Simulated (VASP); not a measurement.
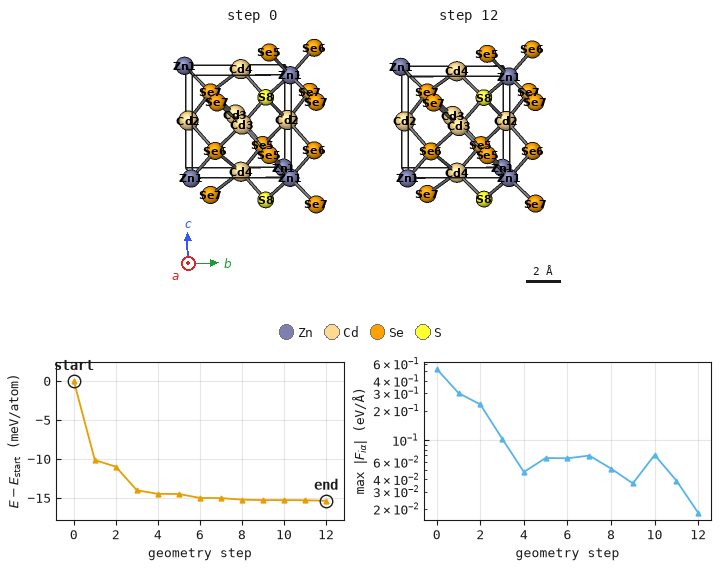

First and last geometry of a relaxation of crystalline ZnCd$_{3}$Se$_{3}$S (a generated structure, set up in P1), with the history of the run. Style: ball-and-stick. Shown: the cell of the calculation, from a free direction.

The run lets cell and atoms move.

All numbers below come from Kohn-Sham DFT of a periodic cell, PBE, VASP PAW PBE potentials, recommended in VASP 6.6.1.

Input
```
SYSTEM = ZnCd3Se3S
PREC = Normal
ENCUT = 520
EDIFF = 1E-5
ISMEAR = 0
SIGMA = 0.05
LREAL = Auto
LASPH = .TRUE.
NELM = 80
ALGO = Fast
ISIF = 3
LWAVE = .FALSE.
LCHARG = .FALSE.
GGA = PE
IBRION = 2
NSW = 110
EDIFFG = -0.03
ISYM = 0
```

Launched with:
```bash
cat potpaw_PBE.64/Zn/POTCAR potpaw_PBE.64/Cd/POTCAR potpaw_PBE.64/Se/POTCAR potpaw_PBE.64/S/POTCAR > POTCAR
mpirun -np 1 vasp_std > vasp.out
```

**Read the history and describe the run.**

It converged. Cd4 moves most relative to the cell: 0.086 Å along [0 −3 −2]. Largest moves by element: Cd 0.086 Å, Se 0.079 Å, S 0.065 Å, Zn 0.029 Å. The volume changes by +0.7 %, with a 6.068 → 6.023 Å (−0.7 %), b 5.862 → 6.012 Å (+2.6 %), c 6.085 → 6.019 Å (−1.1 %), α 90.0° → 90.2°, β 90.0° → 90.1°. Near-neighbour distances that change, for instance: Cd4–Se7 2.812 → 2.679 Å, Cd3–S8 2.492 → 2.602 Å, Cd4–Se5 2.558 → 2.660 Å, Cd3–Se7 2.586 → 2.663 Å. Bond angles that change, for instance: Se5–Cd4–S8 115.4° → 109.8°, Zn1–S8–Cd4 107.2° → 111.7°, Se7–Cd4–S8 111.2° → 115.3°. The space group stays P1 (No. 1). The energy falls by 15.4 meV per atom in 12 geometry steps. The largest force component goes from 0.53 to 0.018 eV/Å. Pressure: 0.58 GPa at the start and 0.00 GPa at the end. It ran on 1 thread of AMD EPYC 9R45 96-Core Processor (Zen 5), on a shared host.

The PBE cell relaxation behind this (8 atoms in its input) took 5.3 min of wall time on one MPI rank of AMD EPYC 9R45 (Zen 5). The machine was shared, so the time is rough.

Follow-up:

There is a warning in the output of the VASP run above:

```
You have a (more or less) 'small supercell' and for smaller cells
it is recommended to use the reciprocal-space projection scheme!
The real-space optimization is not efficient for small cells and it
is also less accurate ...
Therefore, set LREAL=.FALSE. in the INCAR file.
```

LREAL = Auto evaluates the projectors on a real-space grid. That approximation is meant to save time in large cells, and LREAL = .FALSE. avoids its error.

The run was repeated with this line in the INCAR, all else as before:

```
LREAL = .FALSE.
```

The warning no longer appears.

|  | first run | second run |
| --- | --- | --- |
| relaxed length of the first cell vector (Å) | 6.023 | 6.019 |
| relaxed length of the second cell vector (Å) | 6.012 | 6.019 |
| relaxed length of the third cell vector (Å) | 6.019 | 6.018 |

Here the values hardly move, which could only be known by checking.

Both runs used VASP 6.6.1, the later one in a build with local bug fixes. The second took 8.8 min on one core of an Intel Xeon Platinum 8259CL, on a shared host.
